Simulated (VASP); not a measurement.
# Ga: geometry relaxation (part 2 of 4)

Ga (Cmce, 4 atoms in the cell); Kohn-Sham DFT of a periodic cell, PBE, VASP PAW PBE potentials, recommended, no spin polarisation (VASP 6.6.1); cutoff 200 eV, 12×12×10 k-mesh, Gaussian smearing of 0.1 eV. The structure derives from an entry of the Crystallography Open Database.

Geometry of the input (Å; fractional positions):
```
2.2615  -3.8305  0.0000
2.2615  3.8305  0.0000
0.0000  0.0000  4.5240
Ga 0.8451  0.1549  0.0810
Ga 0.6549  0.3451  0.5810
Ga 0.1549  0.8451  0.9190
Ga 0.3451  0.6549  0.4190
```

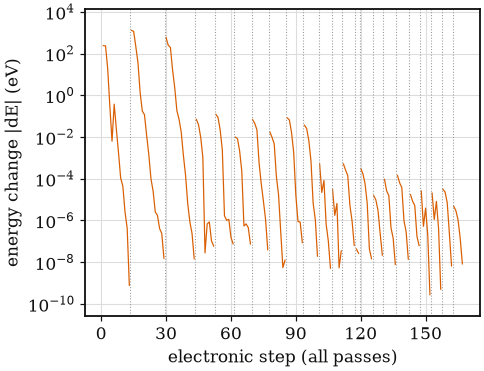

Figure 1. Convergence of the self-consistent field: energy change |dE| against the electronic step. Each stretch between dotted lines is the SCF of one geometry step of a relaxation. The 23 ionic steps take 2 to 16 electronic steps each. The density is held fixed in the first few steps, and dE rises again when its update begins.

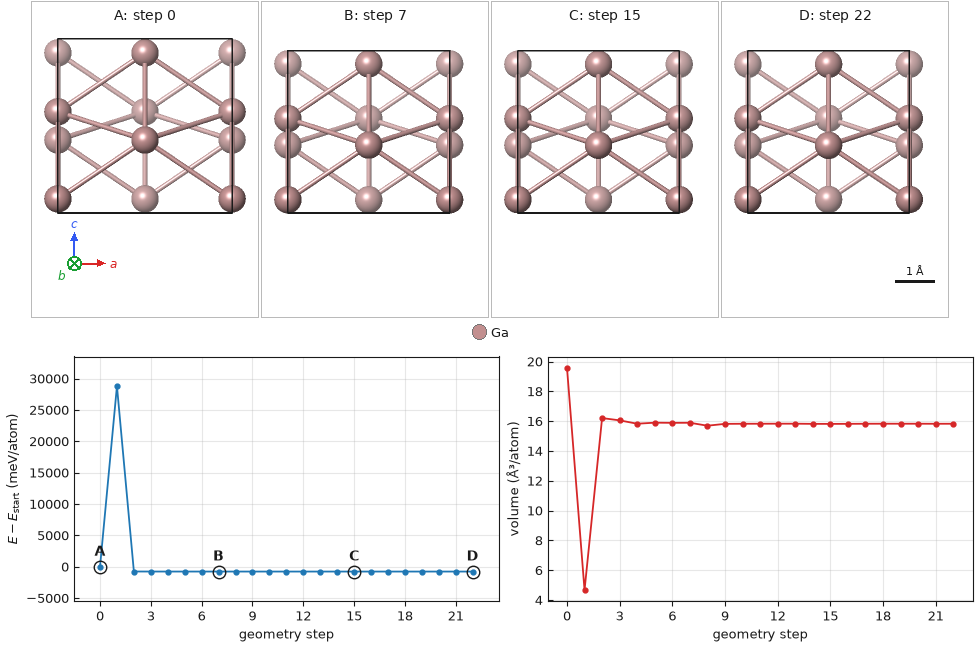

Figure 2. Frames of the relaxation (ball-and-stick view of the cell 2 times as large as that of the calculation, set on its symmetry axes, along the b axis) above the curves, on which the letters mark them (steps are counted from 0).

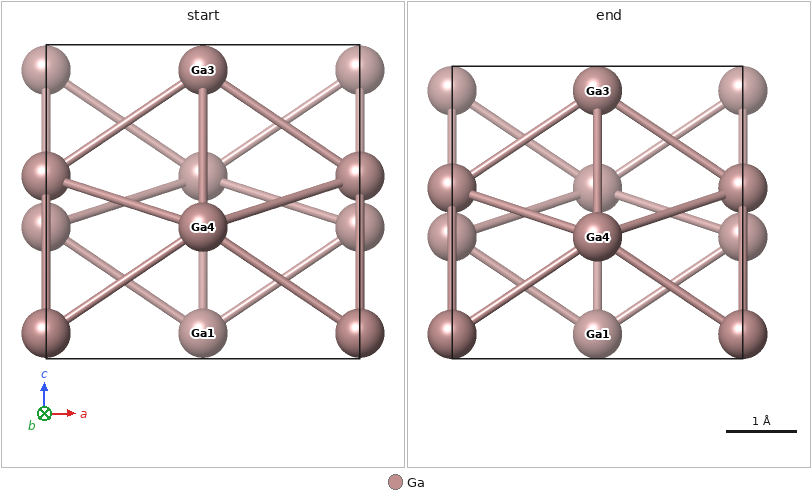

Figure 3. Before (left) and after (right) the relaxation, at one scale (ball-and-stick view of the cell 2 times as large as that of the calculation, set on its symmetry axes, along the b axis). The largest moves relative to the cell, 0.010 Å, are those of Ga1, Ga2, Ga3 and Ga4. The drawn cell changes as follows: a 4.523 → 4.191 Å (−7.3 %), b 7.661 → 7.173 Å (−6.4 %), c 4.524 → 4.212 Å (−6.9 %); the volume changes by −19.2 %. Distances before and after: Ga1–Ga4 2.730 → 2.523 Å, Ga1–Ga3 2.788 → 2.601 Å, Ga1–Ga2 2.691 → 2.513 Å. The space group stays Cmce (No. 64). Over 22 geometry steps the energy falls by 760 meV per atom. The largest force component goes from 0.025 to 0.00055 eV/Å. (Atoms are counted from 1 in the order of the input.)

**Parts of OUTCAR**
```
EDIFF = 1E-7
   EDIFFG = -0.002
   ENCUT = 200
   GGA = PE
   IBRION = 2
   ISIF = 3
   ISMEAR = 0
   LASPH = True
   LREAL = False
   NELM = 60
   NSW = 80
   PREC = Accurate

 ion  position               nearest neighbor table
   1  0.845  0.155  0.081-   3 2.48   2 2.69   2 2.69   4 2.73   4 2.73   3 2.79   3 2.79
   2  0.655  0.345  0.581-   4 2.48   1 2.69   1 2.69   3 2.73   3 2.73   4 2.79   4 2.79
   3  0.155  0.845  0.919-   1 2.48   4 2.69   4 2.69   2 2.73   2 2.73   1 2.79   1 2.79
   4  0.345  0.655  0.419-   2 2.48   3 2.69   3 2.69   1 2.73   1 2.73   2 2.79   2 2.79

  LATTYP: Found a base centered orthorhombic cell.
 ALAT       =     4.5230000000
 B/A-ratio  =     1.6937873093
 C/A-ratio  =     1.0002210922

  Lattice vectors:

 A1 = (   2.2615000000,  -3.8305000000,   0.0000000000)
 A2 = (   2.2615000000,   3.8305000000,   0.0000000000)
 A3 = (   0.0000000000,   0.0000000000,   4.5240000000)

Analysis of symmetry for initial positions (statically):
=====================================================================
 Subroutine PRICEL returns:
 Original cell was already a primitive cell.

 Routine SETGRP: Setting up the symmetry group for a
 base centered orthorhombic supercell.

 Subroutine GETGRP returns: Found  8 space group operations
 (whereof  4 operations were pure point group operations)
 out of a pool of  8 trial point group operations.

The static configuration has the point symmetry C_2h.
 The point group associated with its full space group is D_2h.

Analysis of symmetry for dynamics (positions and initial velocities):
=====================================================================
 Subroutine PRICEL returns:
 Original cell was already a primitive cell.

 Routine SETGRP: Setting up the symmetry group for a
 base centered orthorhombic supercell.

 Subroutine GETGRP returns: Found  8 space group operations
 (whereof  4 operations were pure point group operations)
 out of a pool of  8 trial point group operations.

The dynamic configuration has the point symmetry C_2h.
 The point group associated with its full space group is D_2h.

 Subroutine INISYM returns: Found  8 space group operations
 (whereof  4 operations are pure point group operations),
 and found     1 'primitive' translations

----------------------------------------------------------------------------------------

                                     Primitive cell

  volume of cell :      78.3799

  direct lattice vectors                    reciprocal lattice vectors
     2.261500000 -3.830500000  0.000000000     0.221092195 -0.130531262  0.000000000
     2.261500000  3.830500000  0.000000000     0.221092195  0.130531262  0.000000000
     0.000000000  0.000000000  4.524000000     0.000000000  0.000000000  0.221043324

  length of vectors
     4.448270731  4.448270731  4.524000000     0.256749234  0.256749234  0.221043324

  position of ions in fractional coordinates (direct lattice)
     0.845100000  0.154900000  0.081000000
     0.654900000  0.345100000  0.581000000
     0.154900000  0.845100000  0.919000000
     0.345100000  0.654900000  0.419000000

  ion indices of the primitive-cell ions
   primitive index   ion index
                 1           1
                 2           2
                 3           3
                 4           4

----------------------------------------------------------------------------------------

 KPOINTS: k-points

Automatic generation of k-mesh.
 Grid dimensions read from file:
 generate k-points for:   12   12   10

 Generating k-lattice:

  Cartesian coordinates                     Fractional coordinates (reciprocal lattice)
     0.018424350 -0.010877605  0.000000000     0.083333333  0.000000000  0.000000000
     0.018424350  0.010877605  0.000000000     0.000000000  0.083333333  0.000000000
     0.000000000  0.000000000  0.022104332     0.000000000  0.000000000  0.100000000

  Length of vectors
     0.021395770  0.021395770  0.022104332

  Shift w.r.t. Gamma in fractional coordinates (k-lattice)
     0.000000000  0.000000000  0.000000000

 Subroutine IBZKPT returns following result:
 ===========================================

 Found    258 irreducible k-points:

 Following reciprocal coordinates:
            Coordinates               Weight
  0.000000  0.000000  0.000000      1.000000
  0.083333 -0.000000  0.000000      4.000000
  0.166667  0.000000  0.000000      4.000000
  0.250000 -0.000000  0.000000      4.000000
  0.333333 -0.000000  0.000000      4.000000
  0.416667 -0.000000  0.000000      4.000000
  0.500000 -0.000000  0.000000      2.000000
  0.083333  0.083333  0.000000      2.000000
  0.166667  0.083333  0.000000      4.000000
  0.250000  0.083333  0.000000      4.000000
  0.333333  0.083333  0.000000      4.000000
  0.416667  0.083333  0.000000      4.000000
  0.500000  0.083333  0.000000      4.000000
 -0.416667  0.083333  0.000000      4.000000
 -0.333333  0.083333  0.000000      4.000000
 -0.250000  0.083333  0.000000      4.000000
 -0.166667  0.083333  0.000000      4.000000
 -0.083333  0.083333  0.000000      2.000000
  0.166667  0.166667  0.000000      2.000000
  0.250000  0.166667  0.000000      4.000000
  0.333333  0.166667  0.000000      4.000000
  0.416667  0.166667  0.000000      4.000000
  0.500000  0.166667  0.000000      4.000000
 -0.416667  0.166667  0.000000      4.000000
 [... further k-points ...]
   k-points           NKPTS =    258   k-points in BZ     NKDIM =    258   number of bands    NBANDS=     31
   number of dos      NEDOS =    301   number of ions     NIONS =      4
   total plane-waves  NPLWV =  13824
   dimension x,y,z NGX =    24 NGY =   24 NGZ =   24
   dimension x,y,z NGXF=    48 NGYF=   48 NGZF=   48
   ions per type =               4
   NGX,Y,Z   is equivalent  to a cutoff of   8.97,  8.97,  8.82 a.u.
   NGXF,Y,Z  is equivalent  to a cutoff of  17.94, 17.94, 17.64 a.u.
 SYSTEM =  unknown system
   PREC   = accura    normal or accurate (medium, high low for compatibility)
   ISTART =      0    job   : 0-new  1-cont  2-samecut
   ICHARG =      2    charge: 1-file 2-atom 10-const
   ISPIN  =      1    spin polarized calculation?
   LNONCOLLINEAR =      F non collinear calculations
   LSORBIT =      F    spin-orbit coupling
   LASPH  =      T    aspherical Exc in radial PAW
   ENCUT  =  200.0 eV  14.70 Ry    3.83 a.u.   5.13  5.13  5.22*2*pi/ulx,y,z
   NELM   =     60;   NELMIN=  2; NELMDL= -5     # of ELM steps
   EDIFF  = 0.1E-06   stopping-criterion for ELM
   LREAL  =      F    real-space projection
   EDIFFG = -.2E-02   stopping-criterion for IOM
   NSW    =     80    number of steps for IOM
   IBRION =      2    ionic relax: 0-MD 1-quasi-New 2-CG
   NFREE  =      1    steps in history (QN), initial steepest desc. (CG)
   ISIF   =      3    stress and relaxation
   ISYM   =      2    0-nonsym 1-usesym 2-fastsym
   POTIM  = 0.5000    time-step for ionic-motion
   TEBEG  =    0.0;   TEEND  =   0.0 temperature during run
   PSTRESS=    0.0 pullay stress
   NELECT =      52.0000    total number of electrons
   NUPDOWN=      -1.0000    fix difference up-down
   EMIN   =  10.00;   EMAX   =-10.00  energy-range for DOS
   EFERMI =   0.00;   METHOD = LEGACY
   ISMEAR =     0;   SIGMA  =   0.10  broadening in eV -4-tet -1-fermi 0-gaus
   EFERMI_NEDOS =   21; number of points for ismear=-14 and -15
   IALGO  =     38    algorithm
   IMIX   =      4    mixing-type and parameters
     AMIX     =   0.40;   BMIX     =  1.00
     AMIX_MAG =   1.60;   BMIX_MAG =  1.00
  volume/ion in A,a.u.               =      19.59       132.23
  Fermi-wavevector in a.u.,A,eV,Ry     =   1.427823  2.698194 27.737908  2.038679
  Thomas-Fermi vector in A             =   2.547951
   LORBIT       =      0    0 simple, 1 ext, 2 COOP (PROOUT), +10 PAW based schemes
   GGA     = PE    functional components
   LHFCALC =     F    Hartree Fock is set to
   AEXX    =    0.0000 exact exchange contribution
   IVDW    =     0    specifies the selected vdW correction
   LEPSILON=     F    determine dielectric tensor
   LRPA    =     F    only Hartree local field effects (RPA)
 conjugate gradient relaxation of ions
 non-spin polarized calculation
 Gauss-broadening in eV      SIGMA  =   0.10
  energy-cutoff  :      200.00
  volume of cell :       78.38
 maximum number of plane-waves:       519
 NGX is ok and might be reduce to    24
   NGX = 11   NGY = 11   NGZ = 11

--------------------------------------- Ionic step        1  -------------------------------------------

 number of electron      52.0000117 magnetization

 Free energy of the ion-electron system (eV)
  ---------------------------------------------------
  ext. energy  EPLUGINS =         0.00000000
  ---------------------------------------------------
  free energy    TOTEN  =        -9.78955544 eV

  energy without entropy =       -9.78536071  energy(sigma->0) =       -9.78745807

------------------------ aborting loop because EDIFF is reached ----------------------------------------

  FORCE on cell =-STRESS in cart. coord.  units (eV):
  Direction    XX          YY          ZZ          XY          YZ          ZX
  --------------------------------------------------------------------------------------
  -------------------------------------------------------------------------------------
  Total      -31.5838217    -31.3232800    -31.6360854      0.0000000      0.0000000      0.0000000
  in kB     -645.6105391   -640.2847595   -646.6788713      0.0000000      0.0000000      0.0000000
  external PRESSURE =    -644.1913900 kB  Pullay stress =       0.0000000 kB

 VOLUME and BASIS-vectors are now :
 -----------------------------------------------------------------------------
  energy-cutoff  :      200.00
  volume of cell :       78.38
      direct lattice vectors                 reciprocal lattice vectors
     2.261500000 -3.830500000  0.000000000     0.221092195 -0.130531262  0.000000000
     2.261500000  3.830500000  0.000000000     0.221092195  0.130531262  0.000000000
     0.000000000  0.000000000  4.524000000     0.000000000  0.000000000  0.221043324

 POSITION                                       TOTAL-FORCE (eV/Angst)
 -----------------------------------------------------------------------------------
      2.26150     -2.64381      0.36644         0.000000     -0.003774     -0.025325
      2.26150     -1.18669      2.62844         0.000000      0.003774     -0.025325
      2.26150      2.64381      4.15756         0.000000      0.003774      0.025325
      2.26150      1.18669      1.89556         0.000000     -0.003774      0.025325
 -----------------------------------------------------------------------------------
    total drift:                                0.000000     -0.000000      0.000000

  FREE ENERGIE OF THE ION-ELECTRON SYSTEM (eV)
  ---------------------------------------------------
  free  energy   TOTEN  =        -9.7895554383 eV

  energy  without entropy=       -9.7853607076  energy(sigma->0) =       -9.78745807

--------------------------------------- Ionic step        2  -------------------------------------------

 number of electron      51.9999987 magnetization

 E-fermi :  35.2409     XC(G=0): -20.4130

 val. band max:       35.2038756146   @ k =  -0.1667   0.0833   0.2000
 cond. band min:      35.2555712438   @ k =  -0.3333   0.3333   0.1000
 fundamental gap:      0.0516956292
 Fermi energy:        35.2408580865

 k-point     1 :       0.0000    0.0000    0.0000
  band No.  band energies     occupation
      1       3.1953      2.00000
      2       4.5853      2.00000
      3       4.6408      2.00000
      4       5.4852      2.00000
      5       6.1101      2.00000
      6       6.2241      2.00000
      7       6.9492      2.00000
      8       7.0052      2.00000
      9       7.3050      2.00000
     10       7.9432      2.00000
     11       8.8160      2.00000
     12       9.4149      2.00000
     13       9.4933      2.00000
     14      10.0439      2.00000
     15      10.3652      2.00000
     16      10.9905      2.00000
     17      11.0474      2.00000
     18      12.2257      2.00000
     19      12.4698      2.00000
     20      12.7627      2.00000
     21      13.3336      2.00000
     22      23.6434      2.00000
     23      29.0947      2.00000
     24      29.6838      2.00000
     25      30.0475      2.00000
     26      33.6149      2.00000
     27      34.2571      2.00000
     28      37.8758      0.00000
     29      38.2327      0.00000
     30      48.8600      0.00000
     31      49.2732      0.00000

 k-point     2 :       0.0833   -0.0000    0.0000
  band No.  band energies     occupation
      1       3.3828      2.00000
      2       4.4335      2.00000
      3       4.7091      2.00000
      4       5.6942      2.00000
      5       6.1882      2.00000
      6       6.2595      2.00000
      7       6.8358      2.00000
      8       6.9056      2.00000
      9       7.3613      2.00000
     10       8.0448      2.00000
     11       8.4774      2.00000
     12       9.4232      2.00000
     13       9.4456      2.00000
     14      10.0489      2.00000
     15      10.3500      2.00000
     16      11.0470      2.00000
     17      11.2203      2.00000
     18      12.2516      2.00000
     19      12.4855      2.00000
     20      12.7876      2.00000
     21      13.2234      2.00000
     22      23.8263      2.00000
     23      27.7723      2.00000
     24      29.4708      2.00000
     25      29.9573      2.00000
     26      31.6190      2.00000
     27      36.8131      0.00000
     28      38.6500      0.00000
     29      39.1476      0.00000
     30      47.5386      0.00000
     31      47.6738      0.00000
```

(Continued in part 3 of 4.)

Run time: the PBE cell relaxation behind this (4 atoms in its input) took 30 min (wall time) on one MPI rank of AMD EPYC 7R13 (Zen 3). The command was `mpirun -np 1 vasp_std > vasp.out`. The host was shared with other jobs.

Checking the settings:

There is a fault in the input of the VASP run above. ENCUT = 200 eV lies below the default cutoff (ENMAX) of the Ga_d potential. An incomplete basis shows most in the stress, where it acts as a false pressure (Pulay stress), and so also in a relaxed cell. The usual choice for stresses is about 1.3 times the largest ENMAX.

The run was repeated with this line in the INCAR, and nothing else changed:

```
ENCUT = 380
```

|  | first run | second run |
| --- | --- | --- |
| relaxed volume per atom (Å³) | 15.83 | 20.18 |
| relaxed length of the first cell vector (Å) | 4.154 | 4.488 |
| relaxed length of the third cell vector (Å) | 4.212 | 4.578 |

With the change the relaxed volume per atom grows by 4.35 Å³ (27 %). As far as this setting goes, the second run's values are the better ones. The other settings and the input cell are as before, and weren't tested. The table's cell vectors are those of the input file, which needn't be the axes named or drawn above.

Both runs used VASP 6.6.1, the later one in a build with local bug fixes that don't change this comparison. The second took 32 min on one core of an Intel Xeon Platinum 8375C, on a shared host.
